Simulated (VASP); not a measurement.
**ZnO (zincite) with PBE: from relaxation to properties**

Aim: relax ZnO (zincite) with PBE, compute its properties on that cell and hold them against experiment. The steps: full relaxation (PBE), second relaxation, density, ELF and potential (PBE), bands along the symmetry lines (PBE), density of states (PBE), zone-centre phonons (PBE), independent-particle dielectric function (PBE), core levels (PBE), bands along the symmetry lines (HSE06) and bands along the symmetry lines (TB-mBJ). The start is a cell from a database of measured crystal structures.

Method: PBE; plane waves and PAW (Zn, O), in the first sound run; inputs show where later runs differ, in VASP 6.6.1.

Experimental background.

For ZnO, wurtzite (polycrystalline, from oxalate precursor, 298 K), “Local structures of polar wurtzites Zn1-xMgxO studied by Raman and 67Zn/25Mg NMR spectroscopies and by total neutron scattering” (2008, arxiv:0808.0492) gives, by time-of-flight neutron powder diffraction: lattice constant a (a, Rietveld) 3.24945 ± 1e-05 Å; lattice constant c (c, Rietveld) 5.20574 ± 3e-05 Å.

For ZnO, wurtzite (bulk crystal), “Effect of Strain and Surface Proximity on the Acceptor Grouping in ZnO” (2023, pmc:10652265) quotes earlier work: band gap (experimental band gap quoted from earlier work) about 3.38 eV [literature gap quoted in the computational methods as the target for the +U parameters …].

“Two Photon–Pumped Whispering‐Gallery Mode Lasing and Dynamic Regulation” (2019, pmc:6864518) reports for ZnO, wurtzite, by polarised confocal micro-Raman, 532 nm (single microrod grown by vapour-phase transport, unstrained, light polarised perpendicular to c, 300 K): Raman mode (E2(low)) 95 cm⁻¹ [single microrod on PET; all modes in this set lie about 4 cm-1 below usual ZnO values …]; Raman mode (A1(TO)) 374 cm⁻¹ [single microrod on PET; all modes in this set lie about 4 cm-1 below usual ZnO values …]; Raman mode (E2(high)) 434.6 cm⁻¹ [single microrod on PET; all modes in this set lie about 4 cm-1 below usual ZnO values …].

Most raw output is cut from this account.

### Step 1. Set-up

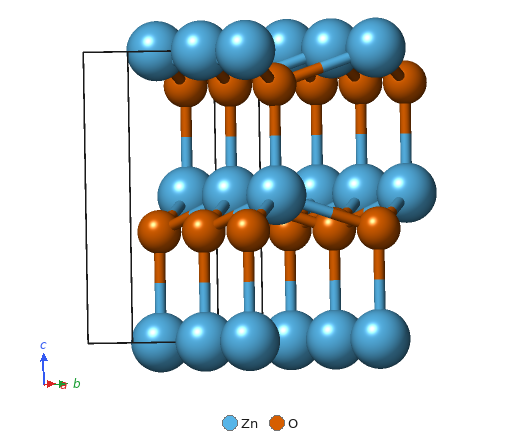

Start, viewed slightly off an axis; zinc blue, oxygen orange. 3×2×1 cells are drawn. Some periodic images of atoms are drawn too.

Structure file:

```
Zn O
1.0
     3.24931    0.00000    0.00000
    -1.62465    2.81398    0.00000
     0.00000    0.00000    5.20571
Zn O
2 2
Direct
  0.33333 0.66667 0.50000
  0.66667 0.33333 0.00000
  0.66667 0.33333 0.37901
  0.33333 0.66667 0.87901
```

### Step 2. Full relaxation (PBE)

Properties are meant for the cell that this level of theory prefers, so cell and atoms are relaxed first (ISIF = 3) until forces and stress are small; EDIFFG sets the threshold. PBE, the usual starting point, adds the gradient of the density.

Contents of INCAR:

```
SYSTEM = ZnO
PREC = Accurate
ENCUT = 520
EDIFF = 1E-06
NELM = 100
ISMEAR = 0
SIGMA = 0.05
LREAL = .FALSE.
ALGO = Normal
GGA = PE
NBANDS = 24
LORBIT = 11
LWAVE = .FALSE.
LCHARG = .FALSE.
KPAR = 4
IBRION = 2
NSW = 60
ISIF = 3
EDIFFG = -0.01
```

Contents of POSCAR:

```
ZnO
1.0
    3.2493080000      0.0000000000      0.0000000000
   -1.6246540000      2.8139832727      0.0000000000
    0.0000000000      0.0000000000      5.2057090000
Zn O
2 2
Direct
    0.3333333333      0.6666666667      0.5000000000
    0.6666666667      0.3333333333      0.0000000000
    0.6666666667      0.3333333333      0.3790100000
    0.3333333333      0.6666666667      0.8790100000
```

Contents of KPOINTS:

```
Automatic mesh
0
Gamma
8 8 5
0 0 0
```

PAW data sets: Zn and O (PBE family, release 64).

The run is started by

```console
> mpirun -np 4 vasp_std
```

Elapsed: 60 s, on 4 MPI ranks of AMD EPYC 7R43, shared host; peak memory 0.6 GiB.

The gap is read at the computed k points alone, so it is an upper bound if they miss the band edges. The run keeps the 12 symmetry operations of its start, so it cannot find a distortion of lower symmetry.

Relaxation path:

| step | energy less that of the first step (eV) | largest force (eV/Å) | pressure (GPa) | volume (Å³) |
| --- | --- | --- | --- | --- |
| 1 | 0.0000 | 0.0750 | 6.04 | 47.60 |
| 2 | -0.0285 | 0.0292 | -2.78 | 50.76 |
| 3 | -0.0383 | 0.0021 | -0.03 | 49.65 |
| 4 | -0.0383 | 0.0008 | 0.06 | 49.61 |
| 5 | -0.0384 | 0.0099 | 0.19 | 49.60 |
| 6 | -0.0384 | 0.0133 | 0.10 | 49.60 |
| 7 | -0.0384 | 0.0089 | 0.04 | 49.65 |

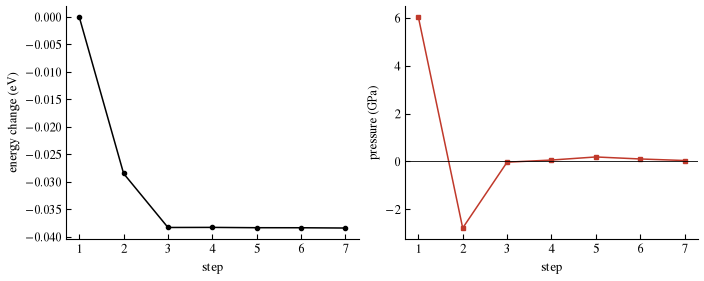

Energy and pressure along the relaxation.

| conventional cell, symmetrised | before | after | change |
| --- | --- | --- | --- |
| a (Å) | 3.249 | 3.289 | +1.2 % |
| b (Å) | 3.249 | 3.289 | +1.2 % |
| c (Å) | 5.206 | 5.302 | +1.8 % |
| volume (Å³/atom) | 11.90 | 12.41 | +4.3 % |

The relaxed structure:

```xyz
4
Lattice="3.2885 0.0000 0.0000 -1.6443 2.8479 0.0000 0.0000 0.0000 5.3019" Properties=species:S:1:pos:R:3 pbc="T T T"
Zn    0.0000    1.8986    2.6493
Zn    1.6443    0.9493   -0.0016
O     1.6443    0.9493    2.0111
O     0.0000    1.8986    4.6620
```

This step gave:

* electrons: 36
* bands: 24
* irreducible k-points: 30
* symmetry operations: 12
* free energy (TOTEN): -17.86 eV
* Fermi energy: 1.127 eV
* pressure: 0.03917 GPa
* metallic: no
* valence top at k: 0, 0, 0
* conduction bottom at k: 0, 0, 0
* least direct gap at k: 0, 0, 0
* SCF cycles over all ionic steps: 51
* gap on the k-mesh: 0.7171 eV
* least direct gap on the k-mesh: 0.7171 eV

It ends with a largest force of 0.009 eV/Å and a pressure of 0.04 GPa. The volume lies +4.3 % from that of the database's start.

### Step 3. Second relaxation

A relaxation keeps the plane waves of the cell it began with, so it is repeated from the new cell, on a basis made for it. The mesh changes with the cell too.

INCAR is that of step 2.

Contents of POSCAR:

```
ZnO
1.0
    3.2885064752      0.0000000000      0.0000000000
   -1.6442532376      2.8479301480      0.0000000000
    0.0000000000      0.0000000000      5.3018776255
Zn O
2 2
Direct
    0.3333333333      0.6666666667      0.4996979181
    0.6666666667      0.3333333333      0.9996979181
    0.6666666667      0.3333333333      0.3793120819
    0.3333333333      0.6666666667      0.8793120819
```

Contents of KPOINTS:

```
Automatic mesh
0
Gamma
8 8 4
0 0 0
```

The run is started by

```console
> mpirun -np 4 vasp_std
```

Run time: 20 s. Hardware: 4 MPI ranks; peak memory 0.59 GiB; 76 s of CPU time.

Little changed from the start: no atom moved by 0.005 Å and no cell edge by 0.1 %.

A gap read on the k-mesh alone can miss the band edges.

This step gave:

```
pressure                        : 0.03717 GPa
SCF cycles over all ionic steps : 15
gap on the k-mesh               : 0.7169 eV
least direct gap on the k-mesh  : 0.7169 eV
```

It ends with a largest force of 0.009 eV/Å and a pressure of 0.04 GPa. The volume moved by under 0.01 %: the run met its threshold at the first step.

### Step 4. Density, ELF and potential (PBE)

A single point on the relaxed cell gives a clean self-consistent state, with density, ELF and potential written out.

Changes to INCAR since step 3:

```diff
@@ -13,7 +13,5 @@
 LWAVE = .FALSE.
-LCHARG = .FALSE.
-KPAR = 4
-IBRION = 2
-NSW = 60
-ISIF = 3
-EDIFFG = -0.01
+LCHARG = .TRUE.
+ISIF = 2
+LELF = .TRUE.
+LVHAR = .TRUE.
```

POSCAR is that of step 3.

KPOINTS is that of step 3.

The run is started by

```console
> mpirun -np 4 vasp_std
```

Elapsed: 22 s, on 4 MPI ranks; peak memory 0.38 GiB; 82 s of CPU time.

This step gave:

```
SCF cycles : 15
```

Valence electrons inside each PAW sphere by angular momentum. Sphere charges, by row:

| atom | s (e) | p (e) | d (e) | tot (e) |
| --- | --- | --- | --- | --- |
| Zn1 | 0.446 | 0.452 | 9.89 | 10.79 |
| Zn2 | 0.446 | 0.452 | 9.89 | 10.79 |
| O3 | 1.55 | 3.436 | 0 | 4.986 |
| O4 | 1.55 | 3.436 | 0 | 4.986 |

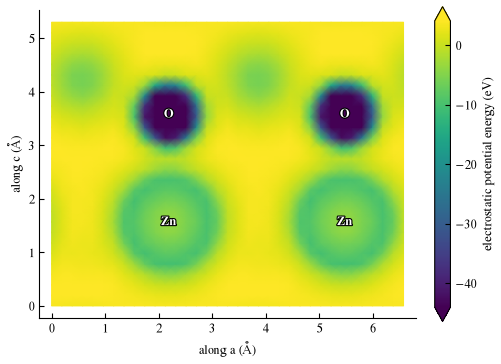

Electrostatic potential energy in the ac plane at fractional y = 0.333, with atoms of Zn and O within 0.2 Å of it. With pseudopotentials it is smooth inside the atoms' cores, unlike the true potential. The map starts off the cell's origin, so that atoms lie inside it.

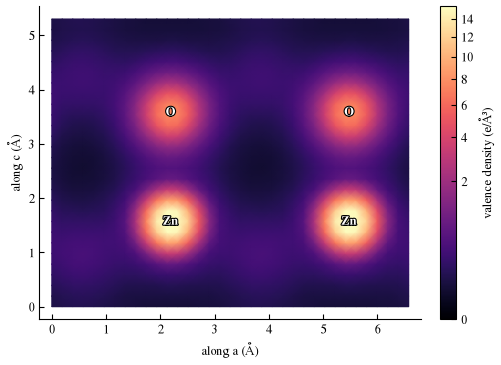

Valence density in the ac plane at fractional y = 0.333, with atoms of Zn and O within 0.2 Å of it. It is the smooth field of the valence electrons, not physical close to the nuclei. The map starts off the cell's origin, so that atoms lie inside it. The colour scale is stretched toward low values.

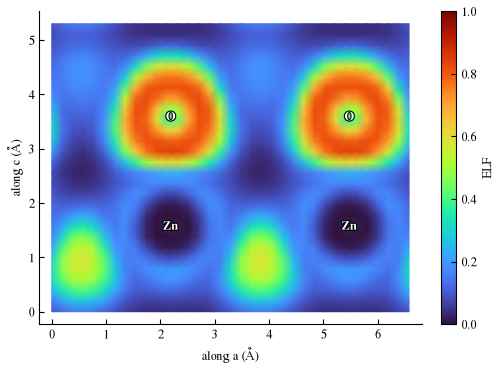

ELF in the ac plane at fractional y = 0.333, with atoms of Zn and O within 0.2 Å of it. It is the smooth field of the valence electrons, not physical close to the nuclei. The map starts off the cell's origin, so that atoms lie inside it.

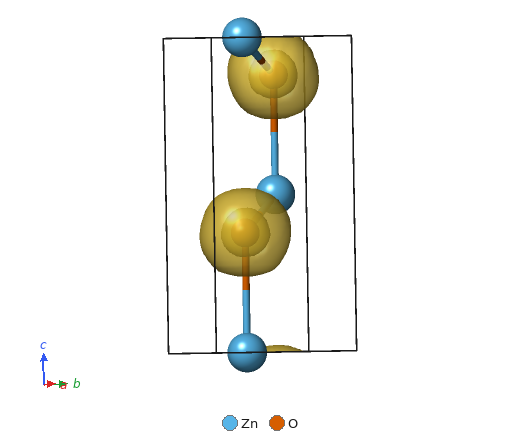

Surface of ELF = 0.76.

In this run the pressure is 0.04 GPa, small enough to go on.

### Step 5. Bands along the symmetry lines (PBE)

Levels along the symmetry lines show where the bands peak and cross; KPOINTS_OPT computes them in the converged potential.

Contents of INCAR:

```
SYSTEM = ZnO
PREC = Accurate
ENCUT = 520
EDIFF = 1E-06
NELM = 100
ISMEAR = 0
SIGMA = 0.05
LREAL = .FALSE.
ALGO = Normal
GGA = PE
NBANDS = 32
LORBIT = 11
LWAVE = .FALSE.
LCHARG = .FALSE.
KPAR = 4
```

POSCAR is that of step 4.

KPOINTS is that of step 4.

Contents of KPOINTS_OPT:

```
Line mode
16
Line-mode
Reciprocal
  0.00000000   0.00000000   0.00000000 GAMMA
  0.50000000   0.00000000   0.00000000 M

  0.50000000   0.00000000   0.00000000 M
  0.33333333   0.33333333   0.00000000 K

  0.33333333   0.33333333   0.00000000 K
  0.00000000   0.00000000   0.00000000 GAMMA

  0.00000000   0.00000000   0.00000000 GAMMA
  0.00000000   0.00000000   0.50000000 A

  0.00000000   0.00000000   0.50000000 A
  0.50000000   0.00000000   0.50000000 L

  0.50000000   0.00000000   0.50000000 L
  0.33333333   0.33333333   0.50000000 H

  0.33333333   0.33333333   0.50000000 H
  0.00000000   0.00000000   0.50000000 A

  0.50000000   0.00000000   0.50000000 L
  0.50000000   0.00000000   0.00000000 M

  0.33333333   0.33333333   0.00000000 K
  0.33333333   0.33333333   0.50000000 H
```

The run is started by

```console
> mpirun -np 4 vasp_std
```

It took 67 s on 4 MPI ranks; peak memory 0.71 GiB.

Numbers from this step:

- bands: 32
- Fermi energy: 1.082 eV
- pressure: -3.92e-4 GPa
- least gap on mesh and path: 0.7168 eV
- least direct gap on mesh and path: 0.7168 eV

The electronic bands at the labelled points (eV, zero at the valence-band top; v1 is the highest filled band, c1 the lowest empty one):

| point | v4 | v3 | v2 | v1 | c1 | c2 | c3 |
| --- | --- | --- | --- | --- | --- | --- | --- |
| Γ | -0.74 | -0.08 | 0.00 | 0.00 | 0.72 | 5.06 | 8.05 |
| M | -2.70 | -2.12 | -1.22 | -0.79 | 5.59 | 6.81 | 7.52 |
| K | -3.46 | -1.82 | -1.82 | -1.64 | 7.44 | 7.44 | 7.67 |
| Γ | -0.74 | -0.08 | 0.00 | 0.00 | 0.72 | 5.06 | 8.05 |
| A | -0.37 | -0.37 | -0.37 | -0.37 | 3.34 | 3.34 | 9.89 |
| L | -1.42 | -1.42 | -1.30 | -1.30 | 5.62 | 5.62 | 8.18 |
| H | -2.57 | -2.57 | -1.17 | -1.17 | 7.74 | 7.74 | 7.94 |
| A | -0.37 | -0.37 | -0.37 | -0.37 | 3.34 | 3.34 | 9.89 |
| jump to L | -1.42 | -1.42 | -1.30 | -1.30 | 5.62 | 5.62 | 8.18 |
| M | -2.70 | -2.12 | -1.22 | -0.79 | 5.59 | 6.81 | 7.52 |
| jump to K | -3.46 | -1.82 | -1.82 | -1.64 | 7.44 | 7.44 | 7.67 |
| H | -2.57 | -2.57 | -1.17 | -1.17 | 7.74 | 7.74 | 7.94 |

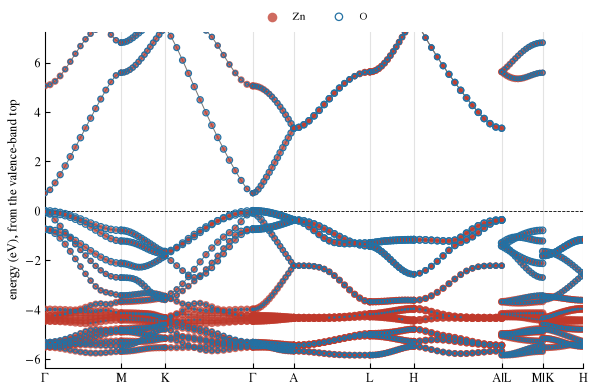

Electronic bands along the path; dots are coloured as in the legend, and their area grows with the weight.

The path finds the gap of the mesh within 0.02 eV, so the mesh comes close to both band edges.

### Step 6. Density of states (PBE)

Here the states are counted by energy and projected on the atoms. The mesh is finer than in the run before.

Changes to INCAR since step 5:

```diff
@@ -5,3 +5,3 @@
 NELM = 100
-ISMEAR = 0
+ISMEAR = -5
 SIGMA = 0.05
@@ -15 +15,2 @@
 KPAR = 4
+NEDOS = 2001
```

POSCAR is that of step 5.

Contents of KPOINTS:

```
Automatic mesh
0
Gamma
12 12 6
0 0 0
```

The run is started by

```console
> mpirun -np 4 vasp_std
```

The job ended after 51 s (4 MPI ranks; peak memory 0.77 GiB; 3.3 min of CPU time).

Numbers from this step:

| Property | Result |
| --- | --- |
| irreducible k-points | 76 |
| Fermi energy | 0.8565 eV |
| pressure | 0.005167 GPa |
| gap on the k-mesh | 0.7172 eV |
| least direct gap on the k-mesh | 0.7172 eV |

The density of states has structure finer than the step of the table below, so its rows give means over 2 eV, whole bins alone (the curve runs from -12.0 to 8.70 eV). Peaks (eV: height): total -5.7: 13.9, -5.2: 19.0, -4.3: 24.4, -4.2: 29.5; Zn d -5.2: 13.4, -4.3: 23.7, -4.2: 28.8; O p -5.7: 2.94, -5.2: 3.15, -1.2: 3.37, 8.3: 1.86; Zn s -5.7: 0.901, -3.7: 0.565, 5.5: 0.291, 8.3: 1.77.

States under -12.0 eV and over 8.7 eV are left out. Table of density of states by energy, zero at the valence-band top; means over each step; values in states/eV/cell:

| energy (eV) | total | Zn d | O p | Zn s |
| --- | --- | --- | --- | --- |
| -8 | 0 | 0 | 0 | 0 |
| -6 | 4.73 | 3.00 | 0.867 | 0.145 |
| -4 | 6.72 | 5.57 | 0.509 | 0.161 |
| -2 | 3.31 | 0.984 | 1.38 | 0.0893 |
| 0 | 1.27 | 0.326 | 0.674 | 0.00443 |
| 2 | 0.108 | 0.00155 | 0.0252 | 0.0210 |
| 4 | 0.478 | 0.00377 | 0.111 | 0.0882 |
| 6 | 1.11 | 0.0297 | 0.197 | 0.204 |

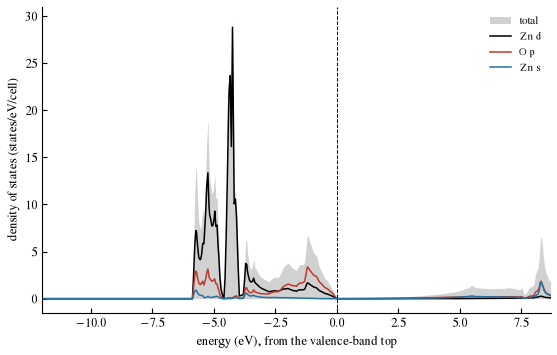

Density of states against energy.

The gap on this mesh is 0.72 eV. In the top eV of the valence band the largest shares in the PAW spheres are O p 53 % and Zn d 26 %. The rest lies in smaller channels or between the spheres.

### Step 7. Zone-centre phonons (PBE)

Zone-centre modes test whether the atoms sit at a minimum within this cell. IBRION = 8 takes the force constants from linear response, which needs tightly converged orbitals.

Contents of INCAR:

```
SYSTEM = ZnO
PREC = Accurate
ENCUT = 520
EDIFF = 1E-08
NELM = 100
ISMEAR = 0
SIGMA = 0.05
LREAL = .FALSE.
ALGO = Normal
GGA = PE
NBANDS = 24
LORBIT = 11
LWAVE = .FALSE.
LCHARG = .FALSE.
KPAR = 4
IBRION = 8
LEPSILON = .TRUE.
ISIF = 2
```

POSCAR is that of step 6.

Contents of KPOINTS:

```
Automatic mesh
0
Gamma
8 8 4
0 0 0
```

The run is started by

```console
> mpirun -np 4 vasp_std
```

Wall time 7.7 min (4 MPI ranks); peak memory 1.7 GiB; 30 min of CPU time.

Energies printed during the response cycles are not total energies of the cell. With a direct gap this small, the dielectric response converges slowly with the mesh, so tensor and charges are uncertain; a mesh that holds the point of the least gap tends to give too large a tensor.

This step gave:

- bands: 24
- irreducible k-points: 30
- pressure of the cell: 0.02933 GPa
- largest force of the cell: 0.008707 eV/Å
- Fermi energy: 1.127 eV
- gap on the k-mesh: 0.7169 eV
- least direct gap on the k-mesh: 0.7169 eV

Electronic dielectric tensor with local fields:

```
7.21 0.00 0.00
0.00 7.21 0.00
0.00 0.00 6.89
```

Born effective charge (e), principal values of the symmetric part by kind of site:

| atom | atoms with these values | low | middle | high | mean |
| --- | --- | --- | --- | --- | --- |
| Zn1 | 2 | 2.18 | 2.18 | 2.23 | 2.19 |
| O3 | 2 | -2.23 | -2.18 | -2.18 | -2.19 |

In full for O3:

```
-2.18  0.00  0.00
 0.00 -2.18  0.00
 0.00  0.00 -2.23
```

Transverse limit, no LO-TO splitting. Modes at Γ, with each element's share of the kinetic energy:

| mode | frequency (cm⁻¹) | symmetry | Zn % | O % |
| --- | --- | --- | --- | --- |
| 1 | -0.7 | acoustic | 80 | 20 |
| 2 | -0.3 | acoustic | 80 | 20 |
| 3 | -0.3 | acoustic | 80 | 20 |
| 4 | 93.2 | E2 | 86 | 14 |
| 5 | 93.2 | E2 | 86 | 14 |
| 6 | 246.2 | B | 99 | 1 |
| 7 | 350.6 | A1 | 20 | 80 |
| 8 | 373.7 | E1 | 20 | 80 |
| 9 | 373.7 | E1 | 20 | 80 |
| 10 | 404.2 | E2 | 14 | 86 |
| 11 | 404.2 | E2 | 14 | 86 |
| 12 | 509.2 | B | 1 | 99 |

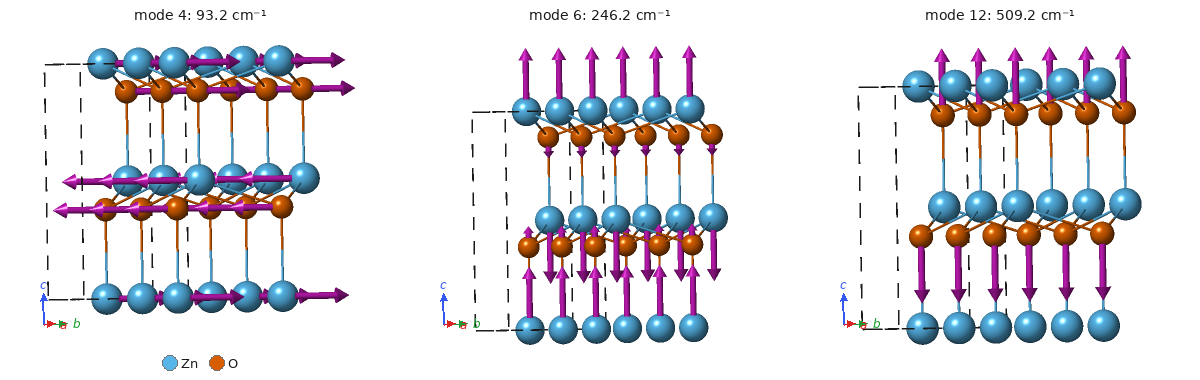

Displacement patterns of modes 4, 6 and 12 at Γ; arrows are exaggerated. 3×2×1 cells are drawn. Some periodic images of atoms are drawn too.

The three acoustic modes lie within 0.7 cm⁻¹ of zero, and all others are real. By the characters of their eigenvectors the optical modes sort into (cm⁻¹) Raman active: E2 93, A1 351, E1 374, E2 404; infrared active: A1 351, E1 374; silent: B 246, B 509. B labels carry no number here, since it depends on the setting of the axes.

### Step 8. Independent-particle dielectric function (PBE)

LOPTICS sums transitions from filled to empty bands. The mesh is finer than in the run before. NBANDS is raised for it.

Contents of INCAR:

```
SYSTEM = ZnO
PREC = Accurate
ENCUT = 520
EDIFF = 1E-06
NELM = 100
ISMEAR = 0
SIGMA = 0.05
LREAL = .FALSE.
ALGO = Normal
GGA = PE
NBANDS = 50
LORBIT = 11
LWAVE = .FALSE.
LCHARG = .FALSE.
KPAR = 4
LOPTICS = .TRUE.
NEDOS = 1500
CSHIFT = 0.1
```

POSCAR is that of step 7.

Contents of KPOINTS:

```
Automatic mesh
0
Gamma
12 12 6
0 0 0
```

The run is started by

```console
> mpirun -np 4 vasp_std
```

It took 74 s on 4 MPI ranks; peak memory 1.4 GiB; 4.8 min of CPU time.

With so small a gap the low-energy part of the spectrum hangs on the few k-points near the gap and is not converged. These are independent-particle spectra without excitons or local fields, and fine structure depends on the mesh and on CSHIFT.

This step gave:

```
SCF cycles                     : 13
bands                          : 50
irreducible k-points           : 76
Fermi energy                   : 1.045 eV
pressure                       : -0.003321 GPa
gap on the k-mesh              : 0.7170 eV
least direct gap on the k-mesh : 0.7170 eV
```

The imaginary dielectric function has structure finer than the step of the table below, so its rows give means over 1 eV, whole bins alone (the curve runs from 0 to 25.0 eV). Peaks (eV: height): xx 0.7: 2.55, 1.4: 2.55, 1.9: 2.51, 3.5: 2.12, 4.5: 1.96, 6.8: 3.23, 10.3: 5.22; zz 1.4: 3.42, 5.9: 2.88, 6.8: 4.42, 8.9: 3.07, 10.4: 4.31, 11.7: 4.96, 12.5: 4.81.

Table of imaginary dielectric function by photon energy; means over each step:

| photon energy (eV) | xx | zz |
| --- | --- | --- |
| 1 | 1.45 | 1.51 |
| 2 | 1.54 | 1.66 |
| 3 | 1.51 | 1.67 |
| 4 | 1.45 | 1.60 |
| 5 | 1.65 | 1.65 |
| 6 | 2.39 | 2.35 |
| 7 | 2.57 | 2.98 |
| 8 | 2.18 | 2.44 |
| 9 | 2.86 | 2.75 |
| 10 | 4.61 | 3.14 |
| 11 | 3.72 | 3.47 |
| 12 | 3.56 | 4.38 |
| 13 | 3.19 | 3.83 |
| 14 | 2.65 | 2.48 |
| 15 | 1.47 | 1.30 |
| 16 | 1.13 | 1.20 |
| 17 | 0.931 | 0.908 |
| 18 | 0.844 | 0.919 |
| 19 | 0.544 | 0.529 |
| 20 | 0.481 | 0.456 |
| 21 | 0.481 | 0.446 |
| 22 | 0.483 | 0.386 |
| 23 | 0.411 | 0.355 |
| 24 | 0.374 | 0.386 |

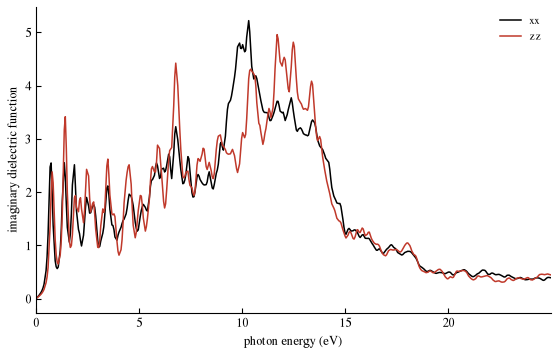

Imaginary dielectric function, plotted against photon energy.

Table of real dielectric function by photon energy:

| photon energy (eV) | xx | zz |
| --- | --- | --- |
| 0.0 | 5.67 | 5.65 |
| 2.5 | 4.15 | 4.11 |
| 5.0 | 4.02 | 4.01 |
| 7.5 | 2.62 | 2.62 |
| 10.0 | 2.58 | 3.16 |
| 12.5 | 0.0767 | 0.341 |
| 15.0 | -0.780 | -0.670 |
| 17.5 | -0.0879 | 0.00265 |
| 20.0 | 0.320 | 0.266 |
| 22.5 | 0.463 | 0.503 |

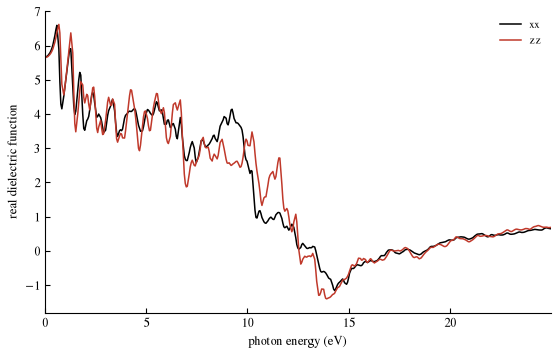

Real dielectric function, plotted against photon energy.

The mean of ε2 over directions passes 5 % of its top at 0.49 eV, against a least direct gap of 0.72 eV on this mesh; what lies under the gap is the tail of the broadening by CSHIFT.

### Correction: too coarse a k mesh for the dielectric tensor

The dielectric tensor of the phonon run in step 7 comes from a 8×8×4 mesh. It converges far more slowly with the k mesh than the energy does, because the transitions with the least energy weigh most and often lie in a small part of the zone. VASP doesn't warn of that, so only denser meshes can show it.

The rerun has a denser mesh (without the modes, to save time). Changes to INCAR:

```diff
-KPAR = 4
-IBRION = 8
```

KPOINTS:

```
Automatic mesh
0
Gamma
32 32 16
0 0 0
```

Before and after:

| run | k mesh | ε∞ xx | ε∞ zz | Born charge xx of the first Zn (e) | Born charge xx of the first O (e) | wall time |
| --- | --- | --- | --- | --- | --- | --- |
| first run | 8×8×4 | 7.213 | 6.889 | 2.178 | -2.178 | 7.7 min |
| the same again | 8×8×4 | 7.213 | 6.889 | 2.178 | -2.178 | 62 s (on 32 ranks) |
| test | 12×12×6 | 5.633 | 5.628 | 2.132 | -2.132 | 48 s (on 32 ranks) |
| test | 16×16×8 | 5.331 | 5.377 | 2.124 | -2.124 | 93 s (on 32 ranks) |
| test | 24×24×12 | 5.231 | 5.284 | 2.122 | -2.122 | 4.6 min (on 32 ranks) |
| rerun | 32×32×16 | 5.221 | 5.273 | 2.122 | -2.122 | 28 min |

The last step of the series changes these results by at most 0.012 in ε∞ and 0.001 e, which is about how well the rerun is converged in this setting. The first run was on 4 MPI ranks of AMD EPYC 7R43 (Zen 3), shared host. The new runs used another build of VASP 6.6.1, and the rerun was on 8 MPI ranks of AMD EPYC (Zen 4) in a virtual machine, shared host.

ε∞ xx goes from 7.213 to 5.221 (-27.6 %), ε∞ zz goes from 6.889 to 5.273 (-23.5 %) and the Born charge xx of the first Zn goes from 2.178 to 2.122 e (-2.6 %). The new values replace the first ones. The other numbers above are still those of the first settings.

(Continued in part 2 of 2.)

[Lines on the potential files, build, host, timing and source positions are cut from VASP's logs without a mark.]

[Logs are printed without paths, hosts, clocks, repeated set-up lines and the standing remarks that a program may print on its own settings, such as how far it seeks lower states.]

[Hosts, paths, dates, database ids (printed as entryN), source tags and the programs' standing remarks are cut or masked in the printed files.]

[A measured line is paired with the nearest computed mode of its activity, which favours agreement.]
